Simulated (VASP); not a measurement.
CdTe: geometry relaxation (part 2 of 2)

CdTe (2 atoms in the cell); Kohn-Sham DFT of a periodic cell, PBE, VASP PAW PBE potentials, recommended, no spin polarisation (VASP 6.6.1); cutoff 250 eV, 8×8×8 k-mesh, Gaussian smearing of 0.02 eV. The structure derives from an entry of the Crystallography Open Database.

Geometry of the input (Å; fractional positions):
```
0.0000  3.2050  3.2050
3.2050  0.0000  3.2050
3.2050  3.2050  0.0000
Cd 0.0000  0.0000  0.0000
Te 0.2500  0.2500  0.2500
```

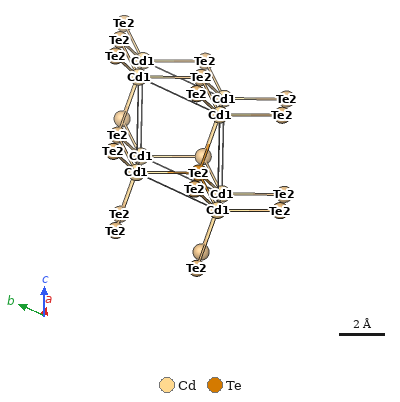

**Figure 1.** The geometry at step 1, counting from 0 (ball-and-stick view of the cell of the calculation, seen at an oblique angle; neighbours outside the cell are drawn fainter; atoms are numbered from 1 in the order of the input).

### Parts of OUTCAR, continued
```
--------------------------------------- Ionic step        1  -------------------------------------------

 number of electron      17.9999969 magnetization

 Free energy of the ion-electron system (eV)
  ---------------------------------------------------
  ext. energy  EPLUGINS =         0.00000000
  ---------------------------------------------------
  free energy    TOTEN  =        -4.70216126 eV

  energy without entropy =       -4.70216126  energy(sigma->0) =       -4.70216126

------------------------ aborting loop because EDIFF is reached ----------------------------------------

  FORCE on cell =-STRESS in cart. coord.  units (eV):
  Direction    XX          YY          ZZ          XY          YZ          ZX
  --------------------------------------------------------------------------------------
  -------------------------------------------------------------------------------------
  Total        0.1514580      0.1514580      0.1514580      0.0000000     -0.0000000     -0.0000000
  in kB        3.6854355      3.6854355      3.6854355      0.0000000     -0.0000000     -0.0000000
  external PRESSURE =       3.6854355 kB  Pullay stress =       0.0000000 kB

 VOLUME and BASIS-vectors are now :
 -----------------------------------------------------------------------------
  energy-cutoff  :      250.00
  volume of cell :       65.84
      direct lattice vectors                 reciprocal lattice vectors
     0.000000000  3.205000000  3.205000000    -0.156006240  0.156006240  0.156006240
     3.205000000  0.000000000  3.205000000     0.156006240 -0.156006240  0.156006240
     3.205000000  3.205000000  0.000000000     0.156006240  0.156006240 -0.156006240

 POSITION                                       TOTAL-FORCE (eV/Angst)
 -----------------------------------------------------------------------------------
      0.00000      0.00000      0.00000        -0.000000      0.000000      0.000000
      1.60250      1.60250      1.60250         0.000000     -0.000000     -0.000000
 -----------------------------------------------------------------------------------
    total drift:                               -0.000004     -0.000004     -0.000005

  FREE ENERGIE OF THE ION-ELECTRON SYSTEM (eV)
  ---------------------------------------------------
  free  energy   TOTEN  =        -4.7021612569 eV

  energy  without entropy=       -4.7021612569  energy(sigma->0) =       -4.70216126

--------------------------------------- Ionic step        2  -------------------------------------------

 number of electron      17.9999959 magnetization

------------------------ aborting loop because EDIFF is reached ----------------------------------------

  FORCE on cell =-STRESS in cart. coord.  units (eV):
  Direction    XX          YY          ZZ          XY          YZ          ZX
  --------------------------------------------------------------------------------------
  -------------------------------------------------------------------------------------
  Total       -0.2458569     -0.2458569     -0.2458569     -0.0000000      0.0000000      0.0000000
  in kB       -5.9173551     -5.9173551     -5.9173551     -0.0000000      0.0000000      0.0000000
  external PRESSURE =      -5.9173551 kB  Pullay stress =       0.0000000 kB

 VOLUME and BASIS-vectors are now :
 -----------------------------------------------------------------------------
  energy-cutoff  :      250.00
  volume of cell :       66.57
      direct lattice vectors                 reciprocal lattice vectors
    -0.000000000  3.216709047  3.216709047    -0.155438367  0.155438367  0.155438367
     3.216709047 -0.000000000  3.216709047     0.155438367 -0.155438367  0.155438367
     3.216709047  3.216709047 -0.000000000     0.155438367  0.155438367 -0.155438367

 POSITION                                       TOTAL-FORCE (eV/Angst)
 -----------------------------------------------------------------------------------
      6.43342      3.21671      3.21671        -0.000000      0.000000     -0.000000
      1.60835      1.60835      1.60835         0.000000     -0.000000      0.000000
 -----------------------------------------------------------------------------------
    total drift:                               -0.000004     -0.000004     -0.000005

  FREE ENERGIE OF THE ION-ELECTRON SYSTEM (eV)
  ---------------------------------------------------
  free  energy   TOTEN  =        -4.7016358183 eV

  energy  without entropy=       -4.7016358183  energy(sigma->0) =       -4.70163582

--------------------------------------- Ionic step        3  -------------------------------------------

 number of electron      17.9999965 magnetization

 Free energy of the ion-electron system (eV)
  ---------------------------------------------------
  ext. energy  EPLUGINS =         0.00000000
  ---------------------------------------------------
  free energy    TOTEN  =        -4.70247297 eV

  energy without entropy =       -4.70247297  energy(sigma->0) =       -4.70247297

 E-fermi :   2.7290     XC(G=0):  -8.7128

 val. band max:        2.6142178071   @ k =   0.0000   0.0000   0.0000
 cond. band min:       3.4727766875   @ k =   0.0000   0.0000   0.0000
 fundamental gap:      0.8585588804
 Fermi energy:         2.7289588803

 k-point     1 :       0.0000    0.0000    0.0000
  band No.  band energies     occupation
      1      -8.7271      2.00000
      2      -5.8256      2.00000
      3      -5.8256      2.00000
      4      -5.8256      2.00000
      5      -5.5460      2.00000
      6      -5.5460      2.00000
      7       2.6142      2.00000
      8       2.6142      2.00000
      9       2.6142      2.00000
     10       3.4728      0.00000
     11       7.1968      0.00000
     12       7.1968      0.00000
     13       7.1968      0.00000

 k-point     2 :       0.1250    0.0000    0.0000
  band No.  band energies     occupation
      1      -8.6653      2.00000
      2      -5.8063      2.00000
      3      -5.8063      2.00000
      4      -5.7721      2.00000
      5      -5.5383      2.00000
      6      -5.5383      2.00000
      7       1.3706      2.00000
      8       2.4706      2.00000
      9       2.4706      2.00000
     10       4.3424      0.00000
     11       7.2028      0.00000
     12       7.4178      0.00000
     13       7.4178      0.00000

 k-point     3 :       0.2500    0.0000    0.0000
  band No.  band energies     occupation
      1      -8.5156      2.00000
      2      -5.7818      2.00000
      3      -5.7818      2.00000
      4      -5.6120      2.00000
      5      -5.5425      2.00000
      6      -5.5425      2.00000
      7      -0.1909      2.00000
      8       2.1616      2.00000
      9       2.1616      2.00000
     10       4.6528      0.00000
     11       7.7650      0.00000
     12       7.7650      0.00000
     13       8.0445      0.00000

 k-point     4 :       0.3750    0.0000    0.0000
  band No.  band energies     occupation
      1      -8.3680      2.00000
      2      -5.7623      2.00000
      3      -5.7623      2.00000
      4      -5.5388      2.00000
      5      -5.5388      2.00000
      6      -5.3382      2.00000
      7      -1.4492      2.00000
      8       1.8966      2.00000
      9       1.8966      2.00000
     10       4.5310      0.00000
     11       7.8283      0.00000
     12       7.8283      0.00000
     13       9.3639      0.00000

 k-point     5 :       0.5000    0.0000    0.0000
  band No.  band energies     occupation
      1      -8.3076      2.00000
      2      -5.7537      2.00000
      3      -5.7537      2.00000
      4      -5.5277      2.00000
      5      -5.5277      2.00000
      6      -5.1493      2.00000
      7      -1.9780      2.00000
      8       1.7967      2.00000
      9       1.7967      2.00000
     10       4.4613      0.00000
     11       7.7937      0.00000
     12       7.7937      0.00000
     13       9.7207      0.00000

 [... the levels of 18 k-points are left out ...]

 k-point    24 :      -0.3750    0.2500    0.1250
  band No.  band energies     occupation
      1      -8.2453      2.00000
      2      -5.7259      2.00000
      3      -5.7118      2.00000
      4      -5.5559      2.00000
      5      -5.5354      2.00000
      6      -5.0543      2.00000
      7      -1.7744      2.00000
      8       0.4485      2.00000
      9       1.2771      2.00000
     10       5.9136      0.00000
     11       7.1852      0.00000
     12       8.6416      0.00000
     13       9.8851      0.00000

 [... further k-points ...]

------------------------ aborting loop because EDIFF is reached ----------------------------------------

  FORCE on cell =-STRESS in cart. coord.  units (eV):
  Direction    XX          YY          ZZ          XY          YZ          ZX
  --------------------------------------------------------------------------------------
  -------------------------------------------------------------------------------------
  Total        0.0018695      0.0018695      0.0018695      0.0000000      0.0000000     -0.0000000
  in kB        0.0453025      0.0453025      0.0453025      0.0000000      0.0000000     -0.0000000
  external PRESSURE =       0.0453025 kB  Pullay stress =       0.0000000 kB

 VOLUME and BASIS-vectors are now :
 -----------------------------------------------------------------------------
  energy-cutoff  :      250.00
  volume of cell :       66.12
      direct lattice vectors                 reciprocal lattice vectors
    -0.000000000  3.209432687  3.209432687    -0.155790773  0.155790773  0.155790773
     3.209432687 -0.000000000  3.209432687     0.155790773 -0.155790773  0.155790773
     3.209432687  3.209432687 -0.000000000     0.155790773  0.155790773 -0.155790773

 POSITION                                       TOTAL-FORCE (eV/Angst)
 -----------------------------------------------------------------------------------
     -0.00000      0.00000      0.00000         0.000000     -0.000000     -0.000000
      1.60472      1.60472      1.60472        -0.000000      0.000000      0.000000
 -----------------------------------------------------------------------------------
    total drift:                               -0.000004     -0.000004     -0.000005

  FREE ENERGIE OF THE ION-ELECTRON SYSTEM (eV)
  ---------------------------------------------------
  free  energy   TOTEN  =        -4.7024729669 eV

  energy  without entropy=       -4.7024729669  energy(sigma->0) =       -4.70247297

 reached required accuracy - stopping structural energy minimisation
```

### CONTCAR
```
CdTe
   1.00000000000000
    -0.0000000000000000    3.2094326868681042    3.2094326868681042
     3.2094326868681042   -0.0000000000000000    3.2094326868681042
     3.2094326868681042    3.2094326868681042   -0.0000000000000000
  Cd              Te
     1     1
Direct
     0.0000000000000000    0.0000000000000000    0.0000000000000000
     0.2500000000000000    0.2500000000000000    0.2500000000000000

  0.00000000E+00  0.00000000E+00  0.00000000E+00
  0.00000000E+00  0.00000000E+00  0.00000000E+00
```

### Trajectory as extended XYZ (Å, eV, eV/Å), 3 frames, from step=0 to step=2
```
2
Lattice="0.0000 3.2050 3.2050 3.2050 0.0000 3.2050 3.2050 3.2050 0.0000" Properties=species:S:1:pos:R:3:forces:R:3 step=0 energy=-4.70216
Cd    0.0000    0.0000    0.0000    0.0000   0.0000   0.0000
Te    1.6025    1.6025    1.6025    0.0000   0.0000   0.0000
2
Lattice="-0.0000 3.2167 3.2167 3.2167 -0.0000 3.2167 3.2167 3.2167 -0.0000" Properties=species:S:1:pos:R:3:forces:R:3 step=1 energy=-4.70164
Cd    6.4334    3.2167    3.2167    0.0000   0.0000   0.0000
Te    1.6084    1.6084    1.6084    0.0000   0.0000   0.0000
2
Lattice="-0.0000 3.2094 3.2094 3.2094 -0.0000 3.2094 3.2094 3.2094 -0.0000" Properties=species:S:1:pos:R:3:forces:R:3 step=2 energy=-4.70247
Cd    0.0000    0.0000    0.0000    0.0000   0.0000   0.0000
Te    1.6047    1.6047    1.6047    0.0000   0.0000   0.0000
```

### Summary

```csv
quantity,value
outcome,converged
space group (tolerance 0.01 Å),F-43m (216)
electrons treated,18
free energy,−4.7025 eV
Fermi energy,2.729 eV
gap on the k-point mesh,0.86 eV
pressure,0.00 GPa
final volume,66.12 Å³
largest force (length of the vector) at the end,under 0.001 eV/Å
final cell,"a = 4.539 Å, b = 4.539 Å, c = 4.539 Å, α = 60.00°, β = 60.00°, γ = 60.00°"
wall time,18 s
peak memory,0.14 GiB
```

Hardware used: one MPI rank of Intel Xeon Platinum 8375C (Ice Lake). The host was shared with other jobs.

Follow-up:

There is a fault in the input of the VASP run above. ENCUT = 250 eV lies below the default cutoff (ENMAX) of the Cd potential. An incomplete basis shows most in the stress, where it acts as a false pressure (Pulay stress), and so also in a relaxed cell. The usual choice for stresses is about 1.3 times the largest ENMAX.

So the calculation was run again with this line in the INCAR, and nothing else changed:

```
ENCUT = 360
```

|  | first run | second run |
| --- | --- | --- |
| relaxed volume per atom (Å³) | 33.06 | 36.12 |
| relaxed length of the first cell vector (Å) | 4.539 | 4.675 |
| gap on the k mesh (eV) | 0.86 | 0.59 |

With the change the relaxed volume per atom grows by 3.06 Å³ (9.3 %) and the gap falls by 0.27 eV. As far as this setting goes, the second run's values are the better ones. But the second run ends far from its input cell, whose plane waves it kept, so it should be relaxed again from there. The other settings and the input cell are as before, and weren't tested.

Both runs used VASP 6.6.1, the later one in a build with local bug fixes that don't change this comparison. The second took 42 s on one core of an Intel Xeon Platinum 8375C, on a shared host.

The run was started with:

```sh
cat potpaw_PBE.64/Cd/POTCAR potpaw_PBE.64/Te/POTCAR > POTCAR
mpirun -np 1 vasp_std > vasp.out
```
